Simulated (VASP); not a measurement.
Potential calculation, with input and output: AlGaN2 (part 2 of 2)

AlGaN2 (interface cell, 16 atoms in the cell); Kohn-Sham DFT of a periodic cell, LDA, VASP PAW LDA potentials, recommended, no spin polarisation (VASP 6.6.1); cutoff 220 eV, 3×2×1 k-mesh, Gaussian smearing of 0.05 eV. 

Geometry of the input (Å; fractional positions):
```
3.1378  0.0000  0.0000
0.0000  4.4375  0.0000
0.0000  0.0000  11.1783
Al 0.0000  0.9926  0.9949
Al 0.5000  0.4953  0.1173
Al 0.0000  0.9951  0.2404
Al 0.5000  0.4924  0.3628
N  0.0000  0.2666  0.1169
N  0.5000  0.7698  0.9958
N  0.0000  0.2696  0.3620
N  0.5000  0.7665  0.2409
N  0.0000  0.2534  0.6158
N  0.5000  0.7524  0.4872
N  0.0000  0.2523  0.8706
N  0.5000  0.7532  0.7420
Ga 0.0000  0.9869  0.4875
Ga 0.5000  0.4838  0.6150
Ga 0.0000  0.9836  0.7428
Ga 0.5000  0.4867  0.8703
```

### Parts of OUTCAR, continued
```
 k-point     1 :       0.0000    0.0000    0.0000
  band No.  band energies     occupation
      1     -10.0394      2.00000
      2      -9.3243      2.00000
      3      -9.2147      2.00000
      4      -8.6888      2.00000
      5      -8.4680      2.00000
      6      -8.0993      2.00000
      7      -7.5211      2.00000
      8      -6.9334      2.00000
      9      -6.7904      2.00000
     10      -6.7895      2.00000
     11      -6.7179      2.00000
     12      -6.6903      2.00000
     13      -6.6266      2.00000
     14      -6.6094      2.00000
     15      -6.5687      2.00000
     16      -6.5409      2.00000
     17      -6.4686      2.00000
     18      -6.4408      2.00000
     19      -6.4394      2.00000
     20      -6.3546      2.00000
     21      -6.3509      2.00000
     22      -6.3312      2.00000
     23      -6.3289      2.00000
     24      -6.2660      2.00000
     25      -5.9799      2.00000
     26      -5.5796      2.00000
     27      -4.8634      2.00000
     28      -4.6373      2.00000
     29       0.1474      2.00000
     30       0.8016      2.00000
     31       1.1482      2.00000
     32       1.5629      2.00000
     33       1.7782      2.00000
     34       2.7870      2.00000
     35       2.8890      2.00000
     36       3.4330      2.00000
     37       3.4717      2.00000
     38       3.6796      2.00000
     39       4.3500      2.00000
     40       4.3813      2.00000
     41       4.4064      2.00000
     42       4.4501      2.00000
     43       5.5230      2.00000
     44       5.5551      2.00000
     45       5.6047      2.00000
     46       5.6529      2.00000
     47       5.7113      2.00000
     48       5.8725      2.00000
     49       6.3864      2.00000
     50       6.6123      2.00000
     51       6.9027      2.00000
     52       7.6332      2.00000
     53       9.6772      0.00000
     54       9.7420      0.00000
     55      11.3910      0.00000
     56      11.4753      0.00000
     57      11.6536      0.00000
     58      11.8235      0.00000
     59      14.5099      0.00000
     60      14.5113      0.00000
     61      14.9010      0.00000
     62      14.9463      0.00000
     63      15.9027      0.00000
     64      17.0464      0.00000

 k-point     2 :       0.3333    0.0000    0.0000
  band No.  band energies     occupation
      1      -9.2719      2.00000
      2      -8.7963      2.00000
      3      -8.6394      2.00000
      4      -8.6317      2.00000
      5      -8.2025      2.00000
      6      -7.9020      2.00000
      7      -7.2901      2.00000
      8      -6.8521      2.00000
      9      -6.6753      2.00000
     10      -6.6620      2.00000
     11      -6.6514      2.00000
     12      -6.6472      2.00000
     13      -6.5593      2.00000
     14      -6.5434      2.00000
     15      -6.5150      2.00000
     16      -6.5100      2.00000
     17      -6.4221      2.00000
     18      -6.4026      2.00000
     19      -6.3756      2.00000
     20      -6.3671      2.00000
     21      -6.2919      2.00000
     22      -6.2677      2.00000
     23      -6.2312      2.00000
     24      -6.1947      2.00000
     25      -5.7279      2.00000
     26      -5.3104      2.00000
     27      -4.7314      2.00000
     28      -4.5377      2.00000
     29       0.4538      2.00000
     30       0.8474      2.00000
     31       1.2868      2.00000
     32       1.6200      2.00000
     33       1.8099      2.00000
     34       1.9070      2.00000
     35       2.5486      2.00000
     36       2.5603      2.00000
     37       2.6782      2.00000
     38       2.7829      2.00000
     39       2.8091      2.00000
     40       3.7434      2.00000
     41       3.7538      2.00000
     42       3.9472      2.00000
     43       3.9610      2.00000
     44       4.1881      2.00000
     45       4.2039      2.00000
     46       4.5265      2.00000
     47       4.7397      2.00000
     48       4.8193      2.00000
     49       5.2237      2.00000
     50       5.2331      2.00000
     51       6.3004      2.00000
     52       7.4281      2.00000
     53      10.6639      0.00000
     54      10.6824      0.00000
     55      12.1445      0.00000
     56      12.1721      0.00000
     57      12.7581      0.00000
     58      12.9439      0.00000
     59      13.3405      0.00000
     60      13.8101      0.00000
     61      14.7959      0.00000
     62      15.0276      0.00000
     63      15.7252      0.00000
     64      15.9548      0.00000

 k-point     3 :       0.0000    0.5000    0.0000
  band No.  band energies     occupation
      1      -9.1946      2.00000
      2      -9.1933      2.00000
      3      -8.8352      2.00000
      4      -8.8342      2.00000
      5      -8.3738      2.00000
      6      -8.3736      2.00000
      7      -7.5916      2.00000
      8      -7.5907      2.00000
      9      -6.6804      2.00000
     10      -6.6797      2.00000
     11      -6.6640      2.00000
     12      -6.6634      2.00000
     13      -6.6229      2.00000
     14      -6.6227      2.00000
     15      -6.5812      2.00000
     16      -6.5808      2.00000
     17      -6.4169      2.00000
     18      -6.4159      2.00000
     19      -6.3752      2.00000
     20      -6.3745      2.00000
     21      -6.3195      2.00000
     22      -6.3192      2.00000
     23      -6.2620      2.00000
     24      -6.2615      2.00000
     25      -6.1237      2.00000
     26      -6.1235      2.00000
     27      -5.2820      2.00000
     28      -5.2818      2.00000
     29      -0.1829      2.00000
     30      -0.1825      2.00000
     31       1.9199      2.00000
     32       1.9215      2.00000
     33       1.9705      2.00000
     34       1.9722      2.00000
     35       3.2426      2.00000
     36       3.2430      2.00000
     37       4.7289      2.00000
     38       4.7300      2.00000
     39       5.1651      2.00000
     40       5.1663      2.00000
     41       5.3022      2.00000
     42       5.3028      2.00000
     43       5.3698      2.00000
     44       5.3706      2.00000
     45       5.4985      2.00000
     46       5.4996      2.00000
     47       5.9001      2.00000
     48       5.9008      2.00000
     49       5.9073      2.00000
     50       5.9081      2.00000
     51       6.6556      2.00000
     52       6.6560      2.00000
     53      11.8259      0.00000
     54      11.8261      0.00000
     55      12.2475      0.00000
     56      12.2489      0.00000
     57      12.8530      0.00000
     58      12.8559      0.00000
     59      13.3736      0.00000
     60      13.3746      0.00000
     61      15.7360      0.00000
     62      15.7412      0.00000
     63      15.9137      0.00000
     64      15.9174      0.00000

 k-point     4 :       0.3333    0.5000    0.0000
  band No.  band energies     occupation
      1      -8.9179      2.00000
      2      -8.9166      2.00000
      3      -8.5817      2.00000
      4      -8.5806      2.00000
      5      -7.9647      2.00000
      6      -7.9646      2.00000
      7      -7.1509      2.00000
      8      -7.1501      2.00000
      9      -6.6899      2.00000
     10      -6.6894      2.00000
     11      -6.6294      2.00000
     12      -6.6290      2.00000
     13      -6.5940      2.00000
     14      -6.5935      2.00000
     15      -6.4699      2.00000
     16      -6.4695      2.00000
     17      -6.3982      2.00000
     18      -6.3977      2.00000
     19      -6.3487      2.00000
     20      -6.3483      2.00000
     21      -6.3043      2.00000
     22      -6.3039      2.00000
     23      -6.0586      2.00000
     24      -6.0576      2.00000
     25      -5.5041      2.00000
     26      -5.5035      2.00000
     27      -4.7560      2.00000
     28      -4.7557      2.00000
     29       0.0845      2.00000
     30       0.0847      2.00000
     31       0.5628      2.00000
     32       0.5633      2.00000
     33       0.9591      2.00000
     34       0.9601      2.00000
     35       1.3857      2.00000
     36       1.3863      2.00000
     37       3.1334      2.00000
     38       3.1338      2.00000
     39       3.9035      2.00000
     40       3.9042      2.00000
     41       3.9931      2.00000
     42       3.9944      2.00000
     43       4.3723      2.00000
     44       4.3724      2.00000
     45       5.3702      2.00000
     46       5.3702      2.00000
     47       5.5989      2.00000
     48       5.5996      2.00000
     49       5.7324      2.00000
     50       5.7333      2.00000
     51       6.8573      2.00000
     52       6.8579      2.00000
     53      12.9227      0.00000
     54      12.9236      0.00000
     55      13.5632      0.00000
     56      13.5646      0.00000
     57      14.1595      0.00000
     58      14.1644      0.00000
     59      14.2463      0.00000
     60      14.2502      0.00000
     61      14.9885      0.00000
     62      14.9899      0.00000
     63      15.2646      0.00000
     64      15.2664      0.00000

------------------------ aborting loop because EDIFF is reached ----------------------------------------

  FORCE on cell =-STRESS in cart. coord.  units (eV):
  Direction    XX          YY          ZZ          XY          YZ          ZX
  --------------------------------------------------------------------------------------
  -------------------------------------------------------------------------------------
  Total      -75.3173570    -67.8308846    -35.5787085      0.0000000     -0.0053558      0.0000000
  in kB     -775.2960184   -698.2323444   -366.2373744      0.0000000     -0.0551316      0.0000000
  external PRESSURE =    -613.2552457 kB  Pullay stress =       0.0000000 kB

 VOLUME and BASIS-vectors are now :
 -----------------------------------------------------------------------------
  energy-cutoff  :      220.00
  volume of cell :      155.65
      direct lattice vectors                 reciprocal lattice vectors
     3.137782219  0.000000000  0.000000000     0.318696433  0.000000000  0.000000000
     0.000000000  4.437494170  0.000000000     0.000000000  0.225352409  0.000000000
     0.000000000  0.000000000 11.178344941     0.000000000  0.000000000  0.089458682

 POSITION                                       TOTAL-FORCE (eV/Angst)
 -----------------------------------------------------------------------------------
      0.00000      4.40448     11.12164         0.000000     -0.058590     -0.013662
      1.56889      2.19769      1.31162         0.000000     -0.054081     -0.007814
      0.00000      4.41563      2.68726         0.000000     -0.043398      0.013537
      1.56889      2.18508      4.05593         0.000000     -0.055210      0.013599
      0.00000      1.18285      1.30649         0.000000      0.071177      0.009840
      1.56889      3.41591     11.13111         0.000000     -0.046904     -0.147010
      0.00000      1.19647      4.04606         0.000000     -0.040262      0.154249
      1.56889      3.40130      2.69309         0.000000      0.069782     -0.017370
      0.00000      1.12430      6.88397         0.000000     -0.073047     -0.016770
      1.56889      3.33860      5.44570         0.000000      0.066537      0.178408
      0.00000      1.11963      9.73142         0.000000      0.067489     -0.167791
      1.56889      3.34254      8.29473         0.000000     -0.067544     -0.000711
      0.00000      4.37940      5.44906         0.000000      0.029232      0.005186
      1.56889      2.14664      6.87476         0.000000      0.046860      0.010799
      0.00000      4.36455      8.30292         0.000000      0.054187     -0.006526
      1.56889      2.15989      9.72903         0.000000      0.033772     -0.007964
 -----------------------------------------------------------------------------------
    total drift:                                0.000000     -0.007630      0.001338

  FREE ENERGIE OF THE ION-ELECTRON SYSTEM (eV)
  ---------------------------------------------------
  free  energy   TOTEN  =      -116.7900523479 eV

  energy  without entropy=     -116.7900523479  energy(sigma->0) =     -116.79005235
```

### CONTCAR
```
AlGaN2
   1.00000000000000
     3.1377822191000000    0.0000000000000000    0.0000000000000000
     0.0000000000000000    4.4374941699999999    0.0000000000000000
     0.0000000000000000    0.0000000000000000   11.1783449414000007
  Al              N               Ga
     4     8     4
Direct
     0.0000000000000000    0.9925602666804281    0.9949270214568386
     0.5000000000000000    0.4952553689362134    0.1173356688495915
     0.0000000000000000    0.9950717375550795    0.2403986180748277
     0.5000000000000000    0.4924120782924533    0.3628383188488442
     0.0000000000000000    0.2665573344757348    0.1168764457919238
     0.5000000000000000    0.7697838930710503    0.9957739952585456
     0.0000000000000000    0.2696269898614361    0.3619555314714660
     0.5000000000000000    0.7664917173016406    0.2409207008496566
     0.0000000000000000    0.2533633207023698    0.6158307121990845
     0.5000000000000000    0.7523606030747985    0.4871651782871496
     0.0000000000000000    0.2523109774642620    0.8705596070172703
     0.5000000000000000    0.7532498661817257    0.7420355215310650
     0.0000000000000000    0.9869079621986003    0.4874655943571682
     0.5000000000000000    0.4837505713022736    0.6150069277584720
     0.0000000000000000    0.9835619639457747    0.7427678490766567
     0.5000000000000000    0.4867353489561452    0.8703460689714575

  0.00000000E+00  0.00000000E+00  0.00000000E+00
  0.00000000E+00  0.00000000E+00  0.00000000E+00
  0.00000000E+00  0.00000000E+00  0.00000000E+00
  0.00000000E+00  0.00000000E+00  0.00000000E+00
  0.00000000E+00  0.00000000E+00  0.00000000E+00
  0.00000000E+00  0.00000000E+00  0.00000000E+00
  0.00000000E+00  0.00000000E+00  0.00000000E+00
  0.00000000E+00  0.00000000E+00  0.00000000E+00
  0.00000000E+00  0.00000000E+00  0.00000000E+00
  0.00000000E+00  0.00000000E+00  0.00000000E+00
  0.00000000E+00  0.00000000E+00  0.00000000E+00
  0.00000000E+00  0.00000000E+00  0.00000000E+00
  0.00000000E+00  0.00000000E+00  0.00000000E+00
  0.00000000E+00  0.00000000E+00  0.00000000E+00
  0.00000000E+00  0.00000000E+00  0.00000000E+00
  0.00000000E+00  0.00000000E+00  0.00000000E+00
```

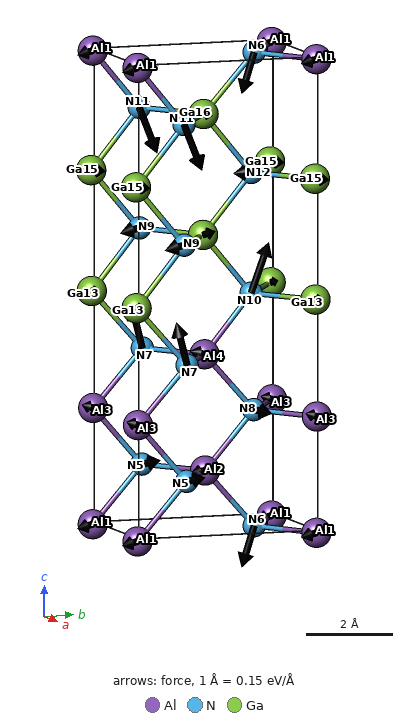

Forces on the atoms as black arrows (ball-and-stick view of the cell of the calculation, seen slightly off an axis; atoms are numbered from 1 in the order of the input). The largest act on N10 (0.19 eV/Å); N11 (0.18 eV/Å); N7 (0.16 eV/Å); N6 (0.15 eV/Å), among others. 

### Key numbers

| quantity | value |
| --- | --- |
| outcome | converged |
| electrons treated | 104 |
| free energy | −116.7901 eV |
| gap on the k-point mesh | 2.04 eV |
| largest force (length of the vector) | 0.190 eV/Å |
| wall time | 3 s (CPU time 20 s) |
| peak memory | 0.11 GiB |

The mesh needn't hold the band edges, so the true gap of this method can differ. The k-point mesh may be coarse for a cell of this size, so the results may not be converged.

Hardware: 8 MPI ranks of Intel Xeon 6975P-C (Granite Rapids). The host was shared with other jobs.

A second look at the settings:

A setting needs another look in the VASP run above. ENCUT = 220 eV lies below the default cutoff (ENMAX) of the N potential. An incomplete basis shows most in the stress, where it acts as a false pressure (Pulay stress), and so also in a relaxed cell. The usual choice for stresses is about 1.3 times the largest ENMAX.

So the calculation was run again with this line in the INCAR, and nothing else changed:

```
ENCUT = 520
```

|  | first run | second run |
| --- | --- | --- |
| pressure (GPa) | -61.33 | 22.74 |
| gap on the k mesh (eV) | 2.04 | 2.17 |
| largest force on an atom (eV/Å) | 0.190 | 0.104 |

With the change the pressure rises by 84.07 GPa and the largest force falls by 0.086 eV/Å. As far as this setting goes, the second run's values are the better ones. The other settings and the input cell are as before, and weren't tested.

Both runs used VASP 6.6.1, the later one in a build with local bug fixes that don't change this comparison. The second took 42 s on one core of an Intel Xeon Platinum 8259CL, on a shared host.

The calculation was started with:

```sh
cat potpaw_LDA.64/Al/POTCAR potpaw_LDA.64/N/POTCAR potpaw_LDA.64/Ga_d/POTCAR > POTCAR
mpirun -np 8 vasp_std > vasp.out
```
